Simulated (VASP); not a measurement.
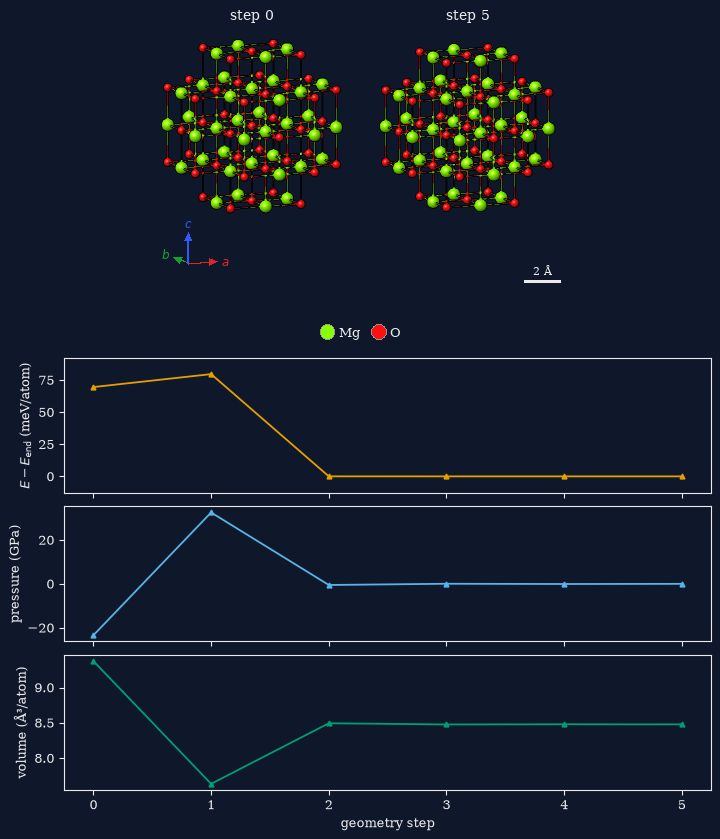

First and last geometry of a relaxation of solid MgO (set up in Fm-3m), with the history of the run. Style: ball-and-stick. Shown: the conventional cell (4 times the calculation's cell), slightly off an axis. Lengths and directions refer to the drawn axes.

The run lets cell and atoms move.

These are results of Kohn-Sham DFT of a periodic cell, LDA, VASP PAW LDA potentials, recommended (VASP), not measurements.

Input file:
```
SYSTEM = MgO
ALGO = Fast ; EDIFF = 1E-7
EDIFFG = -0.002 ; ENCUT = 350
IBRION = 2 ; ISIF = 3
ISMEAR = 0 ; LASPH = .True.
LCHARG = .False. ; LREAL = .False.
LWAVE = .False. ; NELM = 60
NSW = 80 ; PREC = Accurate
SIGMA = 0.02
```

Command:
```bash
cat potpaw_LDA.64/Mg/POTCAR potpaw_LDA.64/O/POTCAR > POTCAR
mpirun -np 1 vasp_std > vasp.out
```

Question: Read the history and describe the run.

Answer: It converged. Over 5 geometry steps the energy falls by 69.5 meV per atom. All forces vanish by symmetry, so only the cell relaxes. Pressure: −23.41 GPa at the start and 0.00 GPa at the end. The atoms keep their places relative to the cell (all moves are under 0.005 Å). The drawn cell changes as follows: a = b = c 4.217 → 4.078 Å (−3.3 %); the volume changes by −9.6 %. Some distances before and after: Mg–O 2.108 → 2.039 Å. The space group stays Fm-3m (No. 225). At step 1 the optimiser overshot: the energy rose above the start, and later steps came back.

```csv
step,"E − E(0), meV/atom","pressure, GPa","volume, Å³/atom"
0,0.00,-23.41,9.374
1,10.08,32.52,7.636
2,-69.51,-0.51,8.494
3,-69.53,0.05,8.477
4,-69.53,-0.07,8.480
5,-69.53,0.00,8.478
```

Time and hardware: the LDA cell relaxation behind this (2 atoms in its input) needed 4.6 s (wall time) on one MPI rank of Intel Xeon Platinum 8488C (Sapphire Rapids). The host was shared with other jobs, which can slow a run.

Refining the calculation:

There is a fault in the input of the VASP run above. ENCUT = 350 eV lies below the default cutoff (ENMAX) of the O potential. An incomplete basis shows most in the stress, where it acts as a false pressure (Pulay stress), and so also in a relaxed cell. The usual choice for stresses is about 1.3 times the largest ENMAX.

So the calculation was run again with this line in the INCAR, and nothing else changed:

```
ENCUT = 520
```

|  | first run | second run |
| --- | --- | --- |
| relaxed volume per atom (Å³) | 8.48 | 8.91 |
| relaxed length of the first cell vector (Å) | 2.884 | 2.931 |
| gap on the k mesh (eV) | 5.67 | 5.14 |

With the change the gap falls by 0.53 eV and the relaxed volume per atom grows by 0.43 Å³ (5.1 %). As far as this setting goes, the second run's values are the better ones. The other settings and the input cell are as before, and weren't tested. The table's cell vectors are those of the input file, which needn't be the axes named or drawn above.

Both runs used VASP 6.6.1, the later one in a build with local bug fixes that don't change this comparison. The second took 4.3 s on one core of an Intel Xeon 6975P-C, on a shared host.
